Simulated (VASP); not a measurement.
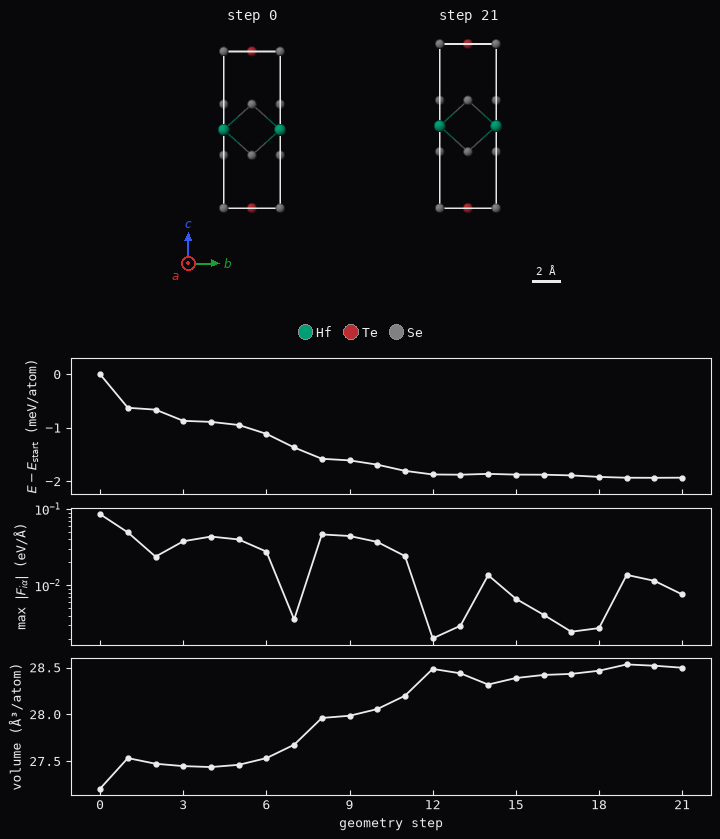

First and last geometry of a relaxation of solid HfTeSe5 (a generated structure, set up in P4/mmm), with the history of the run. A ball-and-stick model of the cell of the calculation, seen along the a axis.

The run lets cell and atoms move.

Level of theory: Kohn-Sham DFT of a periodic cell, PBE, VASP PAW PBE potentials, recommended in VASP 6.6.1.

Input
```
SYSTEM = HfTeSe5
PREC = Accurate ; ENCUT = 520
EDIFF = 1E-6 ; ISMEAR = 0
SIGMA = 0.1 ; LREAL = .False.
LASPH = .True. ; NELM = 120
ALGO = Normal ; ISIF = 3
LWAVE = .False. ; LCHARG = .False.
GGA = PE ; IBRION = 2
NSW = 90 ; EDIFFG = -0.01
KPAR = 4
```

Command:
```bash
cat potpaw_PBE.64/Hf_pv/POTCAR potpaw_PBE.64/Te/POTCAR potpaw_PBE.64/Se/POTCAR > POTCAR
mpirun -np 4 vasp_std > vasp.out
```

Q: Read the history and describe the run.

A: It converged. The energy falls by 1.9 meV per atom in 21 geometry steps. The largest force component goes from 0.086 to 0.0076 eV/Å. Pressure: 0.49 GPa at the start and −0.04 GPa at the end. The largest moves relative to the cell, 0.071 Å, are those of Se atoms. Hf and Te stay in place. The drawn cell changes as follows: a = b unchanged at 4.092 Å, c 11.374 → 11.914 Å (+4.7 %); the volume changes by +4.7 %. Some distances before and after: Hf–Se 2.758 → 2.769 Å. The space group stays P4/mmm (No. 123).

Limits of the set-up: layers or molecules are held without a dispersion correction, so any spacing between them is unreliable.

Run time: the PBE cell relaxation behind this (7 atoms in its input) took 9.6 min (wall time) on 4 MPI ranks of Intel Xeon Platinum 8488C (Sapphire Rapids). The host was shared with other jobs.

Checking the settings:

The output of the VASP run above holds a warning:

```
Your highest band is occupied at some k-points! Unless you are
performing a calculation for an insulator or semiconductor, without
unoccupied bands, you have included TOO FEW BANDS!! Please increase
the parameter NBANDS in file INCAR to ensure that the highest band
is unoccupied at all k-points. It is always recommended to include
a few unoccupied bands to accelerate the convergence of
molecular-dynamics runs (even for insulators or semiconductors),
since the presence of unoccupied bands improves wavefunction
prediction and helps to suppress 'band-crossings'.
```

With 27 bands the highest one wasn't always empty. A run without an empty band can't tell whether further states should be occupied, and if they should, its results are off.

The run was repeated with this line in the INCAR, and nothing else changed:

```
NBANDS = 38
```

The warning no longer appears.

|  | first run | second run |
| --- | --- | --- |
| relaxed length of the first cell vector (Å) | 4.092 | 4.092 |
| relaxed length of the third cell vector (Å) | 11.914 | 11.967 |

Here the values hardly move, which could only be known by checking. The table's cell vectors are those of the input file, which needn't be the axes named or drawn above.

Both runs used VASP 6.6.1, the later one in a build with local bug fixes. The second took 27 min on one core of an Intel Xeon 6975P-C, on a shared host.
